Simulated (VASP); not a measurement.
NaCl: geometry relaxation (part 2 of 2)

Continued. System: NaCl (Fm-3m, 2 atoms in the cell). Method: Kohn-Sham DFT of a periodic cell, PBE, VASP PAW PBE potentials, recommended, no spin polarisation (VASP 6.6.1); cutoff 230 eV, 8×8×8 k-mesh, Gaussian smearing of 0.02 eV. The structure was built on a prototype by a generator; it need not be a known phase.

Geometry of the input (Å; fractional positions):
```
0.0000  2.8000  2.8000
2.8000  0.0000  2.8000
2.8000  2.8000  0.0000
Na 0.0000  0.0000  0.0000
Cl 0.5000  0.5000  0.5000
```

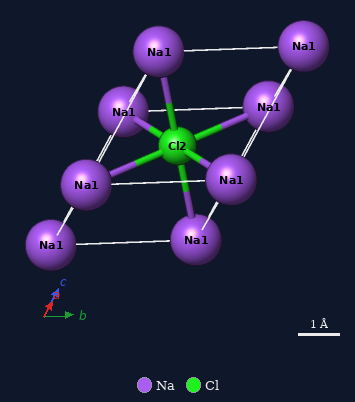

Fig. 1: The geometry at step 1, counting from 0 (ball-and-stick view of the cell of the calculation, seen at an oblique angle; atoms are numbered from 1 in the order of the input).

### Parts of OUTCAR, continued
```
 val. band max:       -0.5969859221   @ k =   0.0000   0.0000   0.0000
 cond. band min:       4.5661244922   @ k =   0.0000   0.0000   0.0000
 fundamental gap:      5.1631104143
 Fermi energy:        -0.5140603377

 k-point     1 :       0.0000    0.0000    0.0000
  band No.  band energies     occupation
      1     -21.4683      2.00000
      2     -21.4683      2.00000
      3     -21.4683      2.00000
      4     -13.3462      2.00000
      5      -0.5970      2.00000
      6      -0.5970      2.00000
      7      -0.5970      2.00000
      8       4.5661      0.00000
      9      10.6031      0.00000
     10      10.6031      0.00000
     11      10.6032      0.00000

 k-point     2 :       0.1250    0.0000    0.0000
  band No.  band energies     occupation
      1     -21.4729      2.00000
      2     -21.4704      2.00000
      3     -21.4704      2.00000
      4     -13.2966      2.00000
      5      -0.9789      2.00000
      6      -0.6409      2.00000
      7      -0.6409      2.00000
      8       5.0724      0.00000
      9      10.0417      0.00000
     10      10.7983      0.00000
     11      10.7983      0.00000

 k-point     3 :       0.2500    0.0000    0.0000
  band No.  band energies     occupation
      1     -21.4911      2.00000
      2     -21.4784      2.00000
      3     -21.4784      2.00000
      4     -13.1733      2.00000
      5      -1.7377      2.00000
      6      -0.7457      2.00000
      7      -0.7457      2.00000
      8       6.0546      0.00000
      9       9.4925      0.00000
     10      10.8945      0.00000
     11      10.8946      0.00000

 k-point     4 :       0.3750    0.0000    0.0000
  band No.  band energies     occupation
      1     -21.5066      2.00000
      2     -21.4783      2.00000
      3     -21.4783      2.00000
      4     -13.0446      2.00000
      5      -2.3616      2.00000
      6      -0.8401      2.00000
      7      -0.8401      2.00000
      8       6.6169      0.00000
      9       9.7743      0.00000
     10      10.6086      0.00000
     11      10.6087      0.00000

 k-point     5 :       0.5000    0.0000    0.0000
  band No.  band energies     occupation
      1     -21.5046      2.00000
      2     -21.4716      2.00000
      3     -21.4716      2.00000
      4     -12.9895      2.00000
      5      -2.5928      2.00000
      6      -0.8734      2.00000
      7      -0.8734      2.00000
      8       6.7024      0.00000
      9      10.1958      0.00000
     10      10.4752      0.00000
     11      10.4753      0.00000

 [... the levels of 18 k-points are left out ...]

 k-point    24 :      -0.3750    0.2500    0.1250
  band No.  band energies     occupation
      1     -21.5102      2.00000
      2     -21.4848      2.00000
      3     -21.4796      2.00000
      4     -12.9563      2.00000
      5      -2.3173      2.00000
      6      -1.3950      2.00000
      7      -1.0301      2.00000
      8       7.7800      0.00000
      9       9.0560      0.00000
     10       9.7559      0.00000
     11      11.2528      0.00000

 [... further k-points ...]

------------------------ aborting loop because EDIFF is reached ----------------------------------------

  FORCE on cell =-STRESS in cart. coord.  units (eV):
  Direction    XX          YY          ZZ          XY          YZ          ZX
  --------------------------------------------------------------------------------------
  -------------------------------------------------------------------------------------
  Total       -2.0164304     -2.0164304     -2.0164304      0.0000000      0.0000000     -0.0000000
  in kB      -73.5850726    -73.5850726    -73.5850726      0.0000000      0.0000000     -0.0000000
  external PRESSURE =     -73.5850726 kB  Pullay stress =       0.0000000 kB

 VOLUME and BASIS-vectors are now :
 -----------------------------------------------------------------------------
  energy-cutoff  :      230.00
  volume of cell :       43.90
      direct lattice vectors                 reciprocal lattice vectors
     0.000000000  2.800000000  2.800000000    -0.178571429  0.178571429  0.178571429
     2.800000000  0.000000000  2.800000000     0.178571429 -0.178571429  0.178571429
     2.800000000  2.800000000  0.000000000     0.178571429  0.178571429 -0.178571429

 POSITION                                       TOTAL-FORCE (eV/Angst)
 -----------------------------------------------------------------------------------
      0.00000      0.00000      0.00000         0.000000     -0.000000     -0.000000
      2.80000      2.80000      2.80000        -0.000000      0.000000      0.000000
 -----------------------------------------------------------------------------------
    total drift:                                0.000000      0.000000      0.000000

  FREE ENERGIE OF THE ION-ELECTRON SYSTEM (eV)
  ---------------------------------------------------
  free  energy   TOTEN  =        -6.7077475407 eV

  energy  without entropy=       -6.7077475407  energy(sigma->0) =       -6.70774754

--------------------------------------- Ionic step        2  -------------------------------------------

 number of electron      13.9999985 magnetization

------------------------ aborting loop because EDIFF is reached ----------------------------------------

  FORCE on cell =-STRESS in cart. coord.  units (eV):
  Direction    XX          YY          ZZ          XY          YZ          ZX
  --------------------------------------------------------------------------------------
  -------------------------------------------------------------------------------------
  Total        0.9172673      0.9172673      0.9172673     -0.0000000     -0.0000000      0.0000000
  in kB       38.8746352     38.8746352     38.8746352     -0.0000000     -0.0000000      0.0000000
  external PRESSURE =      38.8746352 kB  Pullay stress =       0.0000000 kB

 VOLUME and BASIS-vectors are now :
 -----------------------------------------------------------------------------
  energy-cutoff  :      230.00
  volume of cell :       37.80
      direct lattice vectors                 reciprocal lattice vectors
     0.000000000  2.663810866  2.663810866    -0.187701014  0.187701014  0.187701014
     2.663810866  0.000000000  2.663810866     0.187701014 -0.187701014  0.187701014
     2.663810866  2.663810866 -0.000000000     0.187701014  0.187701014 -0.187701014

 POSITION                                       TOTAL-FORCE (eV/Angst)
 -----------------------------------------------------------------------------------
      0.00000      2.66381      2.66381        -0.000000      0.000000     -0.000000
      2.66381      2.66381      2.66381         0.000000     -0.000000      0.000000
 -----------------------------------------------------------------------------------
    total drift:                               -0.000000     -0.000000      0.000000

  FREE ENERGIE OF THE ION-ELECTRON SYSTEM (eV)
  ---------------------------------------------------
  free  energy   TOTEN  =        -6.7825251051 eV

  energy  without entropy=       -6.7825251051  energy(sigma->0) =       -6.78252511

--------------------------------------- Ionic step        3  -------------------------------------------

 number of electron      13.9999927 magnetization

 Free energy of the ion-electron system (eV)
  ---------------------------------------------------
  ext. energy  EPLUGINS =         0.00000000
  ---------------------------------------------------
  free energy    TOTEN  =        -6.80549116 eV

  energy without entropy =       -6.80549116  energy(sigma->0) =       -6.80549116

 E-fermi :   0.1995     XC(G=0):  -8.6961

 val. band max:        0.0364023578   @ k =   0.0000   0.0000   0.0000
 cond. band min:       5.6368919664   @ k =   0.0000   0.0000   0.0000
 fundamental gap:      5.6004896085
 Fermi energy:         0.1995115797

 k-point     1 :       0.0000    0.0000    0.0000
  band No.  band energies     occupation
      1     -20.6234      2.00000
      2     -20.6233      2.00000
      3     -20.6233      2.00000
      4     -12.9526      2.00000
      5       0.0364      2.00000
      6       0.0364      2.00000
      7       0.0364      2.00000
      8       5.6369      0.00000
      9      11.3077      0.00000
     10      11.3077      0.00000
     11      11.3077      0.00000

 k-point     2 :       0.1250    0.0000    0.0000
  band No.  band energies     occupation
      1     -20.6305      2.00000
      2     -20.6245      2.00000
      3     -20.6245      2.00000
      4     -12.8866      2.00000
      5      -0.4065      2.00000
      6      -0.0172      2.00000
      7      -0.0172      2.00000
      8       6.1825      0.00000
      9      10.7669      0.00000
     10      11.5308      0.00000
     11      11.5309      0.00000

 k-point     3 :       0.2500    0.0000    0.0000
  band No.  band energies     occupation
      1     -20.6515      2.00000
      2     -20.6288      2.00000
      3     -20.6288      2.00000
      4     -12.7214      2.00000
      5      -1.2843      2.00000
      6      -0.1433      2.00000
      7      -0.1433      2.00000
      8       7.1463      0.00000
      9      10.3759      0.00000
     10      11.7061      0.00000
     11      11.7061      0.00000

 k-point     4 :       0.3750    0.0000    0.0000
  band No.  band energies     occupation
      1     -20.6712      2.00000
      2     -20.6295      2.00000
      3     -20.6295      2.00000
      4     -12.5471      2.00000
      5      -2.0119      2.00000
      6      -0.2596      2.00000
      7      -0.2596      2.00000
      8       7.5113      0.00000
      9      11.0526      0.00000
     10      11.4633      0.00000
     11      11.4634      0.00000

 k-point     5 :       0.5000    0.0000    0.0000
  band No.  band energies     occupation
      1     -20.6752      2.00000
      2     -20.6266      2.00000
      3     -20.6266      2.00000
      4     -12.4719      2.00000
      5      -2.2853      2.00000
      6      -0.3033      2.00000
      7      -0.3033      2.00000
      8       7.5134      0.00000
      9      11.3375      0.00000
     10      11.3375      0.00000
     11      11.6871      0.00000

 [... the levels of 18 k-points are left out ...]

 k-point    24 :      -0.3750    0.2500    0.1250
  band No.  band energies     occupation
      1     -20.6704      2.00000
      2     -20.6395      2.00000
      3     -20.6327      2.00000
      4     -12.4324      2.00000
      5      -1.9662      2.00000
      6      -0.9078      2.00000
      7      -0.4816      2.00000
      8       8.6691      0.00000
      9      10.0579      0.00000
     10      10.8640      0.00000
     11      12.2472      0.00000

 [... further k-points ...]

------------------------ aborting loop because EDIFF is reached ----------------------------------------

  FORCE on cell =-STRESS in cart. coord.  units (eV):
  Direction    XX          YY          ZZ          XY          YZ          ZX
  --------------------------------------------------------------------------------------
  -------------------------------------------------------------------------------------
  Total       -0.0024989     -0.0024989     -0.0024989      0.0000000      0.0000000      0.0000000
  in kB       -0.1007297     -0.1007297     -0.1007297      0.0000000      0.0000000      0.0000000
  external PRESSURE =      -0.1007297 kB  Pullay stress =       0.0000000 kB

 VOLUME and BASIS-vectors are now :
 -----------------------------------------------------------------------------
  energy-cutoff  :      230.00
  volume of cell :       39.75
      direct lattice vectors                 reciprocal lattice vectors
     0.000000000  2.708676253  2.708676253    -0.184592012  0.184592012  0.184592012
     2.708676253  0.000000000  2.708676253     0.184592012 -0.184592012  0.184592012
     2.708676253  2.708676253 -0.000000000     0.184592012  0.184592012 -0.184592012

 POSITION                                       TOTAL-FORCE (eV/Angst)
 -----------------------------------------------------------------------------------
      0.00000      0.00000      0.00000         0.000000      0.000000      0.000000
      2.70868      2.70868      2.70868        -0.000000     -0.000000     -0.000000
 -----------------------------------------------------------------------------------
    total drift:                                0.000000      0.000000      0.000000

  FREE ENERGIE OF THE ION-ELECTRON SYSTEM (eV)
  ---------------------------------------------------
  free  energy   TOTEN  =        -6.8054911621 eV

  energy  without entropy=       -6.8054911621  energy(sigma->0) =       -6.80549116

 reached required accuracy - stopping structural energy minimisation
```

### CONTCAR
```
NaCl
   1.00000000000000
     0.0000000000000000    2.7086762534983930    2.7086762534983930
     2.7086762534983930    0.0000000000000000    2.7086762534983930
     2.7086762534983930    2.7086762534983930   -0.0000000000000000
  Na              Cl
     1     1
Direct
     0.0000000000000000    0.0000000000000000    0.0000000000000000
     0.5000000000000000    0.5000000000000000    0.5000000000000000

  0.00000000E+00  0.00000000E+00  0.00000000E+00
  0.00000000E+00  0.00000000E+00  0.00000000E+00
```

### Trajectory as extended XYZ (Å, eV, eV/Å), 3 frames, from step=0 to step=2
```
2
Lattice="0.0000 2.8000 2.8000 2.8000 0.0000 2.8000 2.8000 2.8000 0.0000" Properties=species:S:1:pos:R:3:forces:R:3 step=0 energy=-6.70775
Na    0.0000    0.0000    0.0000    0.0000   0.0000   0.0000
Cl    2.8000    2.8000    2.8000    0.0000   0.0000   0.0000
2
Lattice="0.0000 2.6638 2.6638 2.6638 0.0000 2.6638 2.6638 2.6638 -0.0000" Properties=species:S:1:pos:R:3:forces:R:3 step=1 energy=-6.78253
Na    0.0000    2.6638    2.6638    0.0000   0.0000   0.0000
Cl    2.6638    2.6638    2.6638    0.0000   0.0000   0.0000
2
Lattice="0.0000 2.7087 2.7087 2.7087 0.0000 2.7087 2.7087 2.7087 -0.0000" Properties=species:S:1:pos:R:3:forces:R:3 step=2 energy=-6.80549
Na    0.0000    0.0000    0.0000    0.0000   0.0000   0.0000
Cl    2.7087    2.7087    2.7087    0.0000   0.0000   0.0000
```

### Key numbers

- outcome: converged
- space group (tolerance 0.01 Å): Fm-3m (225)
- electrons treated: 14
- free energy: −6.8055 eV
- Fermi energy: 0.200 eV
- gap on the k-point mesh: 5.60 eV
- pressure: −0.01 GPa
- final volume: 39.75 Å³
- largest force (length of the vector) at the end: under 0.001 eV/Å
- final cell: a = 3.831 Å, b = 3.831 Å, c = 3.831 Å, α = 60.00°, β = 60.00°, γ = 60.00°
- wall time: 7.4 s
- peak memory: 0.12 GiB

### Notes

The volume changed by more than 5 % on the plane waves of the start, so the result carries a basis error; a second relaxation from the end is advised.

Hardware: one MPI rank of Intel Xeon Platinum 8375C (Ice Lake). The host was shared with other jobs.

A second look at the settings:

There is a fault in the input of the VASP run above. ENCUT = 230 eV lies below the default cutoff (ENMAX) of the Na_pv potential. An incomplete basis shows most in the stress, where it acts as a false pressure (Pulay stress), and so also in a relaxed cell. The usual choice for stresses is about 1.3 times the largest ENMAX.

So the calculation was run again with this line in the INCAR, and nothing else changed:

```
ENCUT = 340
```

|  | first run | second run |
| --- | --- | --- |
| relaxed volume per atom (Å³) | 19.87 | 23.05 |
| relaxed length of the first cell vector (Å) | 3.831 | 4.025 |
| gap on the k mesh (eV) | 5.60 | 5.00 |

With the change the relaxed volume per atom grows by 3.18 Å³ (16 %) and the gap falls by 0.60 eV. As far as this setting goes, the second run's values are the better ones. The other settings and the input cell are as before, and weren't tested.

Both runs used VASP 6.6.1, the later one in a build with local bug fixes that don't change this comparison. The second took 7 s on one core of an Intel Xeon 6975P-C, on a shared host.

The run was started with:

```sh
cat potpaw_PBE.64/Na_pv/POTCAR potpaw_PBE.64/Cl/POTCAR > POTCAR
mpirun -np 1 vasp_std > vasp.out
```
